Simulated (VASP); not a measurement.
# Geometry relaxation, with input and output: Ga₃Sb (part 4 of 5)

Ga₃Sb (8 atoms in the cell); Kohn-Sham DFT of a periodic cell, PBE, VASP PAW PBE potentials, recommended, no spin polarisation (VASP 6.6.1); cutoff 520 eV, 4×4×4 k-mesh, Gaussian smearing of 0.15 eV. The structure was built on a prototype by a generator; it need not be a known phase.

Geometry of the input (Å; fractional positions):
```
6.2253  -0.1125  0.0043
-3.2101  5.4610  0.0134
0.0036  0.0152  5.2699
Ga 0.1649  0.3498  0.7679
Ga 0.6421  0.8379  0.7965
Ga 0.1756  0.8777  0.7684
Ga 0.8382  0.6719  0.2497
Ga 0.3088  0.1509  0.2624
Ga 0.8449  0.1582  0.2433
Sb 0.6805  0.3675  0.7537
Sb 0.3056  0.6783  0.2871
```

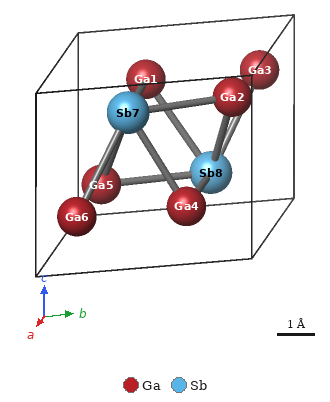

*The geometry at step 8, counting from 0 (ball-and-stick view of the cell of the calculation, seen slightly off an axis; atoms are numbered from 1 in the order of the input).*

Parts of OUTCAR, continued
```
 k-point     2 :       0.2500    0.0000    0.0000
  band No.  band energies     occupation
      1      -8.8580      2.00000
      2      -8.8459      2.00000
      3      -8.8362      2.00000
      4      -8.8337      2.00000
      5      -8.8280      2.00000
      6      -8.8170      2.00000
      7      -8.8095      2.00000
      8      -8.7986      2.00000
      9      -8.7940      2.00000
     10      -8.7754      2.00000
     11      -8.7749      2.00000
     12      -8.7715      2.00000
     13      -8.7501      2.00000
     14      -8.7469      2.00000
     15      -8.7384      2.00000
     16      -8.7342      2.00000
     17      -8.7324      2.00000
     18      -8.7269      2.00000
     19      -8.7221      2.00000
     20      -8.7132      2.00000
     21      -8.7010      2.00000
     22      -8.6936      2.00000
     23      -8.6905      2.00000
     24      -8.6859      2.00000
     25      -8.6735      2.00000
     26      -8.6677      2.00000
     27      -8.6608      2.00000
     28      -8.6504      2.00000
     29      -8.6420      2.00000
     30      -8.6326      2.00000
     31      -5.2509      2.00000
     32      -3.2505      2.00000
     33      -1.3859      2.00000
     34      -0.4533      2.00000
     35       0.3794      2.00000
     36       1.3668      2.00000
     37       1.9336      2.00000
     38       2.1238      2.00000
     39       2.5484      2.00000
     40       3.7547      2.00000
     41       4.2589      2.00000
     42       4.2886      2.00000
     43       4.3723      2.00000
     44       5.6392      2.00000
     45       6.2629      0.21134
     46       6.4357      0.00399
     47       6.8028      0.00000
     48       7.1628      0.00000
     49       8.1261      0.00000
     50       8.3360      0.00000
     51       8.7473      0.00000
     52       9.3944      0.00000

 k-point     3 :       0.5000    0.0000    0.0000
  band No.  band energies     occupation
      1      -8.8517      2.00000
      2      -8.8235      2.00000
      3      -8.8200      2.00000
      4      -8.8162      2.00000
      5      -8.8125      2.00000
      6      -8.8007      2.00000
      7      -8.7931      2.00000
      8      -8.7923      2.00000
      9      -8.7874      2.00000
     10      -8.7849      2.00000
     11      -8.7711      2.00000
     12      -8.7652      2.00000
     13      -8.7619      2.00000
     14      -8.7390      2.00000
     15      -8.7384      2.00000
     16      -8.7337      2.00000
     17      -8.7301      2.00000
     18      -8.7203      2.00000
     19      -8.7188      2.00000
     20      -8.7131      2.00000
     21      -8.7111      2.00000
     22      -8.7052      2.00000
     23      -8.6958      2.00000
     24      -8.6924      2.00000
     25      -8.6909      2.00000
     26      -8.6874      2.00000
     27      -8.6854      2.00000
     28      -8.6827      2.00000
     29      -8.6461      2.00000
     30      -8.6322      2.00000
     31      -4.6432      2.00000
     32      -4.1171      2.00000
     33      -1.8714      2.00000
     34      -0.7695      2.00000
     35       0.8477      2.00000
     36       1.2257      2.00000
     37       2.6643      2.00000
     38       2.7247      2.00000
     39       3.1465      2.00000
     40       3.6056      2.00000
     41       4.0946      2.00000
     42       4.6981      2.00000
     43       5.1215      2.00000
     44       5.2393      2.00000
     45       5.2811      2.00000
     46       6.1996      0.51386
     47       6.3305      0.05911
     48       7.1850      0.00000
     49       8.7569      0.00000
     50       8.8296      0.00000
     51       9.4849      0.00000
     52       9.7008      0.00000

 k-point     4 :       0.0000    0.2500    0.0000
  band No.  band energies     occupation
      1      -8.8549      2.00000
      2      -8.8461      2.00000
      3      -8.8362      2.00000
      4      -8.8346      2.00000
      5      -8.8281      2.00000
      6      -8.8084      2.00000
      7      -8.8062      2.00000
      8      -8.7981      2.00000
      9      -8.7954      2.00000
     10      -8.7818      2.00000
     11      -8.7758      2.00000
     12      -8.7686      2.00000
     13      -8.7497      2.00000
     14      -8.7488      2.00000
     15      -8.7413      2.00000
     16      -8.7358      2.00000
     17      -8.7346      2.00000
     18      -8.7248      2.00000
     19      -8.7231      2.00000
     20      -8.7113      2.00000
     21      -8.7031      2.00000
     22      -8.6956      2.00000
     23      -8.6879      2.00000
     24      -8.6837      2.00000
     25      -8.6757      2.00000
     26      -8.6685      2.00000
     27      -8.6640      2.00000
     28      -8.6503      2.00000
     29      -8.6419      2.00000
     30      -8.6308      2.00000
     31      -5.2501      2.00000
     32      -3.2274      2.00000
     33      -1.4444      2.00000
     34      -0.5024      2.00000
     35       0.4485      2.00000
     36       1.4245      2.00000
     37       1.9372      2.00000
     38       2.0982      2.00000
     39       2.5370      2.00000
     40       3.7334      2.00000
     41       4.2617      2.00000
     42       4.3280      2.00000
     43       4.3766      2.00000
     44       5.5889      2.00000
     45       6.2175      0.41095
     46       6.3533      0.03555
     47       6.8059      0.00000
     48       7.2845      0.00000
     49       8.1660      0.00000
     50       8.2996      0.00000
     51       8.8994      0.00000
     52       9.4456      0.00000

 k-point     5 :       0.2500    0.2500    0.0000
  band No.  band energies     occupation
      1      -8.8403      2.00000
      2      -8.8247      2.00000
      3      -8.8222      2.00000
      4      -8.8130      2.00000
      5      -8.8120      2.00000
      6      -8.8043      2.00000
      7      -8.7983      2.00000
      8      -8.7963      2.00000
      9      -8.7803      2.00000
     10      -8.7771      2.00000
     11      -8.7665      2.00000
     12      -8.7656      2.00000
     13      -8.7595      2.00000
     14      -8.7518      2.00000
     15      -8.7434      2.00000
     16      -8.7401      2.00000
     17      -8.7332      2.00000
     18      -8.7291      2.00000
     19      -8.7211      2.00000
     20      -8.7122      2.00000
     21      -8.7061      2.00000
     22      -8.7005      2.00000
     23      -8.6981      2.00000
     24      -8.6941      2.00000
     25      -8.6890      2.00000
     26      -8.6871      2.00000
     27      -8.6834      2.00000
     28      -8.6605      2.00000
     29      -8.6478      2.00000
     30      -8.6451      2.00000
     31      -4.7333      2.00000
     32      -3.8582      2.00000
     33      -2.4505      2.00000
     34       0.0241      2.00000
     35       0.7225      2.00000
     36       1.4440      2.00000
     37       2.4664      2.00000
     38       2.5052      2.00000
     39       2.5617      2.00000
     40       3.6017      2.00000
     41       4.0210      2.00000
     42       4.4439      2.00000
     43       4.8880      2.00000
     44       5.2806      2.00000
     45       6.3827      0.01736
     46       6.4670      0.00150
     47       7.2066      0.00000
     48       7.8735      0.00000
     49       8.2089      0.00000
     50       8.2693      0.00000
     51       8.6358      0.00000
     52       9.3989      0.00000

 [... the levels of 18 k-points are left out ...]

 k-point    24 :       0.2500   -0.2500    0.2500
  band No.  band energies     occupation
      1      -8.8601      2.00000
      2      -8.8484      2.00000
      3      -8.8395      2.00000
      4      -8.8281      2.00000
      5      -8.8150      2.00000
      6      -8.8092      2.00000
      7      -8.8049      2.00000
      8      -8.8011      2.00000
      9      -8.7915      2.00000
     10      -8.7854      2.00000
     11      -8.7824      2.00000
     12      -8.7741      2.00000
     13      -8.7720      2.00000
     14      -8.7667      2.00000
     15      -8.7343      2.00000
     16      -8.7311      2.00000
     17      -8.7226      2.00000
     18      -8.7195      2.00000
     19      -8.7148      2.00000
     20      -8.7063      2.00000
     21      -8.6994      2.00000
     22      -8.6953      2.00000
     23      -8.6920      2.00000
     24      -8.6851      2.00000
     25      -8.6760      2.00000
     26      -8.6655      2.00000
     27      -8.6542      2.00000
     28      -8.6503      2.00000
     29      -8.6453      2.00000
     30      -8.6324      2.00000
     31      -4.9237      2.00000
     32      -3.2540      2.00000
     33      -1.3976      2.00000
     34      -0.6693      2.00000
     35      -0.1504      2.00000
     36       0.7904      2.00000
     37       1.5774      2.00000
     38       2.3861      2.00000
     39       2.6578      2.00000
     40       2.8834      2.00000
     41       3.7774      2.00000
     42       4.5762      2.00000
     43       4.9836      2.00000
     44       5.1991      2.00000
     45       6.2794      0.15994
     46       6.9777      0.00000
     47       7.6349      0.00000
     48       7.9276      0.00000
     49       8.5538      0.00000
     50       8.7600      0.00000
     51       9.7971      0.00000
     52      10.2821      0.00000

 [... further k-points ...]

------------------------ aborting loop because EDIFF is reached ----------------------------------------

  FORCE on cell =-STRESS in cart. coord.  units (eV):
  Direction    XX          YY          ZZ          XY          YZ          ZX
  --------------------------------------------------------------------------------------
  -------------------------------------------------------------------------------------
  Total        0.1858141      0.2119866      0.2005680      0.0881215      0.0053852      0.0108238
  in kB        1.7062181      1.9465440      1.8416942      0.8091661      0.0494489      0.0993883
  external PRESSURE =       1.8314854 kB  Pullay stress =       0.0000000 kB

 VOLUME and BASIS-vectors are now :
 -----------------------------------------------------------------------------
  energy-cutoff  :      520.00
  volume of cell :      174.48
      direct lattice vectors                 reciprocal lattice vectors
     6.253488709  0.027490889 -0.010731547     0.159508415  0.091668570  0.000384064
    -3.103232356  5.399808649 -0.002764423    -0.000811664  0.184725411  0.000236105
    -0.008602561 -0.006625560  5.154187683     0.000331678  0.000289940  0.194017920

 POSITION                                       TOTAL-FORCE (eV/Angst)
 -----------------------------------------------------------------------------------
     -0.06202      1.84912      3.94557         0.007180     -0.003523      0.001559
      1.41694      4.54156      3.96035         0.006576     -0.003361     -0.007410
     -1.68904      4.69285      3.94422        -0.024047     -0.011892     -0.000463
      3.07080      3.61659      1.35140        -0.001663      0.008007      0.001949
      1.51008      0.97314      1.35386         0.011169      0.017068      0.004252
      4.74358      0.87546      1.36537         0.014034      0.004320      0.002925
      3.12918      1.93912      3.92015         0.004978     -0.021906      0.013624
     -0.08739      3.69131      1.38768        -0.018226      0.011288     -0.016436
 -----------------------------------------------------------------------------------
    total drift:                               -0.023259      0.011580     -0.017041

  FREE ENERGIE OF THE ION-ELECTRON SYSTEM (eV)
  ---------------------------------------------------
  free  energy   TOTEN  =       -25.4298816387 eV

  energy  without entropy=      -25.4056307705  energy(sigma->0) =      -25.41775620

 reached required accuracy - stopping structural energy minimisation
```

CONTCAR
```
Ga3Sb
   1.00000000000000
     6.2534887087568540    0.0274908889347002   -0.0107315472831870
    -3.1032323555291774    5.3998086492011179   -0.0027644233271893
    -0.0086025612386077   -0.0066255604978350    5.1541876831957207
  Ga              Sb
     6     2
Direct
     0.1611294621714949    0.3425618539841063    0.7660267556025476
     0.6438528712867074    0.8387258247799666    0.7701664978332616
     0.1622848078604777    0.8691905080406287    0.7660505629356709
     0.8218647953199890    0.6659026709621040    0.2642620715363601
     0.3305972246204364    0.1788583805754247    0.2634569173449800
     0.8374186036160051    0.1581926623997122    0.2667334836291218
     0.6783922916143189    0.3565900962896079    0.7621798457915760
     0.3249698035105724    0.6822767329684450    0.2702763153264677

  0.00000000E+00  0.00000000E+00  0.00000000E+00
  0.00000000E+00  0.00000000E+00  0.00000000E+00
  0.00000000E+00  0.00000000E+00  0.00000000E+00
  0.00000000E+00  0.00000000E+00  0.00000000E+00
  0.00000000E+00  0.00000000E+00  0.00000000E+00
  0.00000000E+00  0.00000000E+00  0.00000000E+00
  0.00000000E+00  0.00000000E+00  0.00000000E+00
  0.00000000E+00  0.00000000E+00  0.00000000E+00
```

Trajectory as extended XYZ (Å, eV, eV/Å), 23 of the 38 frames kept, from step=0 to step=37
```
8
Lattice="6.2253 -0.1125 0.0043 -3.2101 5.4610 0.0134 0.0036 0.0152 5.2699" Properties=species:S:1:pos:R:3:forces:R:3 step=0 energy=-25.24777
Ga   -0.0934    1.9034    4.0523   -0.0402  -0.0536  -0.0129
Ga    1.3100    4.5160    4.2114    0.0090   0.0317  -0.1969
Ga   -1.7216    4.7849    4.0619   -0.0147  -0.0795   0.0078
Ga    3.0618    3.5788    1.3287   -0.3710  -0.2400   0.1134
Ga    1.4391    0.7934    1.3860    0.1374   0.3551   0.0206
Ga    4.7528    0.7728    1.2881   -0.1657  -0.0179   0.1964
Sb    3.0593    1.9417    3.9799   -0.0638  -0.0097  -0.0373
Sb   -0.2743    3.6744    1.5235    0.5089   0.0139  -0.0911
8
Lattice="6.3037 0.0001 0.0059 -3.1520 5.4453 -0.0047 0.0051 -0.0011 5.1285" Properties=species:S:1:pos:R:3:forces:R:3 step=2 energy=-25.35701
Ga   -0.0636    1.8980    3.9363   -0.0195  -0.0608  -0.0209
Ga    1.4112    4.5656    4.0635   -0.0156   0.0175  -0.2324
Ga   -1.6574    4.7695    3.9385   -0.0451  -0.0422  -0.0029
Ga    3.1256    3.6316    1.2947   -0.1076  -0.0701   0.1204
Ga    1.4881    0.8607    1.3488    0.0454   0.2085   0.0266
Ga    4.8104    0.8592    1.2732   -0.0939   0.0152   0.1928
Sb    3.1281    1.9991    3.8637    0.0093  -0.0576   0.0076
Sb   -0.1544    3.6958    1.4614    0.2271  -0.0105  -0.0912
8
Lattice="6.3104 0.0096 0.0060 -3.1471 5.4440 -0.0063 0.0052 -0.0025 5.1165" Properties=species:S:1:pos:R:3:forces:R:3 step=3 energy=-25.35785
Ga   -0.0610    1.8975    3.9265   -0.0135  -0.0602  -0.0228
Ga    1.4197    4.5698    4.0510   -0.0214   0.0185  -0.2275
Ga   -1.6520    4.7682    3.9280   -0.0457  -0.0335  -0.0012
Ga    3.1310    3.6361    1.2918   -0.0905  -0.0596   0.1220
Ga    1.4923    0.8664    1.3456    0.0431   0.2042   0.0293
Ga    4.8152    0.8665    1.2719   -0.0858   0.0120   0.1843
Sb    3.1339    2.0039    3.8539    0.0142  -0.0646   0.0058
Sb   -0.1443    3.6976    1.4561    0.1995  -0.0167  -0.0900
8
Lattice="6.2646 0.0526 -0.0012 -3.0871 5.3908 -0.0189 -0.0007 -0.0177 5.1600" Properties=species:S:1:pos:R:3:forces:R:3 step=5 energy=-25.39804
Ga   -0.0550    1.8656    3.9511   -0.0182  -0.0391  -0.0015
Ga    1.4337    4.5441    4.0369   -0.0146   0.0027  -0.1450
Ga   -1.6179    4.7111    3.9492   -0.0540  -0.0328  -0.0017
Ga    3.1096    3.6179    1.3066   -0.0451  -0.0080   0.0821
Ga    1.4953    0.9026    1.3568    0.0326   0.1220  -0.0039
Ga    4.7695    0.8913    1.3028   -0.0354  -0.0104   0.1152
Sb    3.1201    1.9942    3.8767    0.0481  -0.0489   0.0324
Sb   -0.0806    3.6695    1.4440    0.0865   0.0146  -0.0776
8
Lattice="6.2449 0.0712 -0.0044 -3.0612 5.3679 -0.0244 -0.0033 -0.0242 5.1788" Properties=species:S:1:pos:R:3:forces:R:3 step=7 energy=-25.40229
Ga   -0.0524    1.8518    3.9618   -0.0121  -0.0404  -0.0135
Ga    1.4399    4.5330    4.0305   -0.0147   0.0130  -0.1204
Ga   -1.6032    4.6864    3.9584   -0.0572  -0.0412  -0.0090
Ga    3.1004    3.6100    1.3131   -0.0076   0.0034   0.0690
Ga    1.4967    0.9181    1.3616    0.0421   0.0969  -0.0145
Ga    4.7499    0.9019    1.3163   -0.0338  -0.0141   0.1139
Sb    3.1141    1.9901    3.8865    0.0652  -0.0505   0.0398
Sb   -0.0533    3.6576    1.4387    0.0182   0.0330  -0.0653
8
Lattice="6.2422 0.0423 -0.0124 -3.0848 5.3798 -0.0173 -0.0098 -0.0212 5.1698" Properties=species:S:1:pos:R:3:forces:R:3 step=8 energy=-25.41376
Ga   -0.0677    1.8480    3.9541   -0.0176  -0.0381   0.0024
Ga    1.4114    4.5287    4.0060    0.0185   0.0051  -0.0653
Ga   -1.6355    4.6892    3.9555   -0.0515  -0.0254  -0.0068
Ga    3.0748    3.5918    1.3191    0.0259   0.0306   0.0449
Ga    1.4959    0.9284    1.3576    0.0047   0.0345  -0.0134
Ga    4.7356    0.8794    1.3248   -0.0163  -0.0031   0.0672
Sb    3.1042    1.9709    3.8801    0.0552  -0.0376   0.0494
Sb   -0.0609    3.6595    1.4295   -0.0190   0.0339  -0.0784
8
Lattice="6.2776 0.0162 -0.0181 -3.1251 5.4218 -0.0089 -0.0146 -0.0159 5.1742" Properties=species:S:1:pos:R:3:forces:R:3 step=10 energy=-25.41913
Ga   -0.0827    1.8523    3.9580    0.0051  -0.0090   0.0036
Ga    1.3974    4.5547    3.9887    0.0224  -0.0003  -0.0167
Ga   -1.6800    4.7179    3.9639   -0.0364  -0.0134  -0.0031
Ga    3.0733    3.5997    1.3350    0.0360   0.0275   0.0062
Ga    1.5050    0.9468    1.3566   -0.0074  -0.0106  -0.0044
Ga    4.7505    0.8654    1.3452    0.0102   0.0102   0.0122
Sb    3.1213    1.9629    3.8923    0.0256  -0.0289   0.0539
Sb   -0.0713    3.6862    1.4176   -0.0555   0.0244  -0.0517
8
Lattice="6.2703 0.0180 -0.0179 -3.1198 5.4149 -0.0097 -0.0144 -0.0166 5.1723" Properties=species:S:1:pos:R:3:forces:R:3 step=12 energy=-25.41965
Ga   -0.0815    1.8510    3.9564    0.0009  -0.0180   0.0060
Ga    1.3970    4.5491    3.9893    0.0242   0.0005  -0.0239
Ga   -1.6750    4.7126    3.9619   -0.0458  -0.0165  -0.0037
Ga    3.0707    3.5961    1.3325    0.0386   0.0340   0.0124
Ga    1.5031    0.9443    1.3563   -0.0047  -0.0012  -0.0085
Ga    4.7460    0.8656    1.3421    0.0092   0.0127   0.0207
Sb    3.1168    1.9623    3.8892    0.0358  -0.0307   0.0534
Sb   -0.0702    3.6812    1.4189   -0.0583   0.0191  -0.0565
8
Lattice="6.2678 0.0187 -0.0178 -3.1180 5.4125 -0.0100 -0.0143 -0.0169 5.1716" Properties=species:S:1:pos:R:3:forces:R:3 step=13 energy=-25.41972
Ga   -0.0810    1.8506    3.9558   -0.0017  -0.0296   0.0051
Ga    1.3968    4.5471    3.9895    0.0259   0.0022  -0.0382
Ga   -1.6732    4.7107    3.9612   -0.0528  -0.0195  -0.0060
Ga    3.0698    3.5948    1.3317    0.0424   0.0362   0.0229
Ga    1.5024    0.9435    1.3562   -0.0012   0.0096  -0.0104
Ga    4.7444    0.8657    1.3411    0.0051   0.0119   0.0372
Sb    3.1153    1.9621    3.8881    0.0380  -0.0313   0.0498
Sb   -0.0697    3.6794    1.4194   -0.0555   0.0206  -0.0603
8
Lattice="6.2455 0.0312 -0.0137 -3.0960 5.3862 -0.0109 -0.0110 -0.0158 5.1515" Properties=species:S:1:pos:R:3:forces:R:3 step=15 energy=-25.42171
Ga   -0.0745    1.8426    3.9412    0.0089  -0.0194  -0.0013
Ga    1.4054    4.5340    3.9735    0.0210  -0.0020  -0.0224
Ga   -1.6591    4.6896    3.9453   -0.0339  -0.0149  -0.0134
Ga    3.0704    3.5910    1.3304   -0.0009   0.0271   0.0186
Ga    1.4993    0.9430    1.3515    0.0053   0.0285  -0.0059
Ga    4.7308    0.8733    1.3410    0.0110   0.0018   0.0248
Sb    3.1138    1.9591    3.8801    0.0216  -0.0372   0.0524
Sb   -0.0662    3.6678    1.4093   -0.0330   0.0160  -0.0528
8
Lattice="6.2499 0.0288 -0.0145 -3.1003 5.3914 -0.0107 -0.0117 -0.0160 5.1554" Properties=species:S:1:pos:R:3:forces:R:3 step=17 energy=-25.42192
Ga   -0.0758    1.8441    3.9441    0.0072  -0.0229  -0.0011
Ga    1.4038    4.5366    3.9766    0.0206  -0.0041  -0.0236
Ga   -1.6619    4.6937    3.9484   -0.0384  -0.0148  -0.0104
Ga    3.0703    3.5918    1.3307    0.0113   0.0314   0.0173
Ga    1.5000    0.9432    1.3524    0.0021   0.0244  -0.0063
Ga    4.7335    0.8719    1.3411    0.0115   0.0028   0.0282
Sb    3.1142    1.9597    3.8817    0.0244  -0.0329   0.0479
Sb   -0.0669    3.6701    1.4112   -0.0388   0.0159  -0.0521
```

(Continued in part 5 of 5.)

The PBE cell relaxation behind this (8 atoms in its input) took 11 min of wall time on 4 MPI ranks of Intel Xeon Platinum 8488C (Sapphire Rapids). The command was `mpirun -np 4 vasp_std > vasp.out`. The host was shared, so the time is rough.

Checking the settings:

There is a warning in the output of the VASP run above:

```
You have a (more or less) 'small supercell' and for smaller cells
it is recommended to use the reciprocal-space projection scheme!
The real-space optimization is not efficient for small cells and it
is also less accurate ...
Therefore, set LREAL=.FALSE. in the INCAR file.
```

LREAL = Auto evaluates the projectors on a real-space grid. That approximation is meant to save time in large cells, and LREAL = .FALSE. avoids its error.

So the calculation was run again with this line in the INCAR, and nothing else changed:

```
LREAL = .FALSE.
```

The warning no longer appears.

|  | first run | second run |
| --- | --- | --- |
| energy per atom, σ → 0 (eV) | -3.1772 | -3.1772 |
| relaxed volume per atom (Å³) | 21.81 | 21.78 |

Here the values hardly move, which could only be known by checking.

Both runs used VASP 6.6.1, the later one in a build with local bug fixes. The second took 57 min on one core of an Intel Xeon Platinum 8259CL, on a shared host.
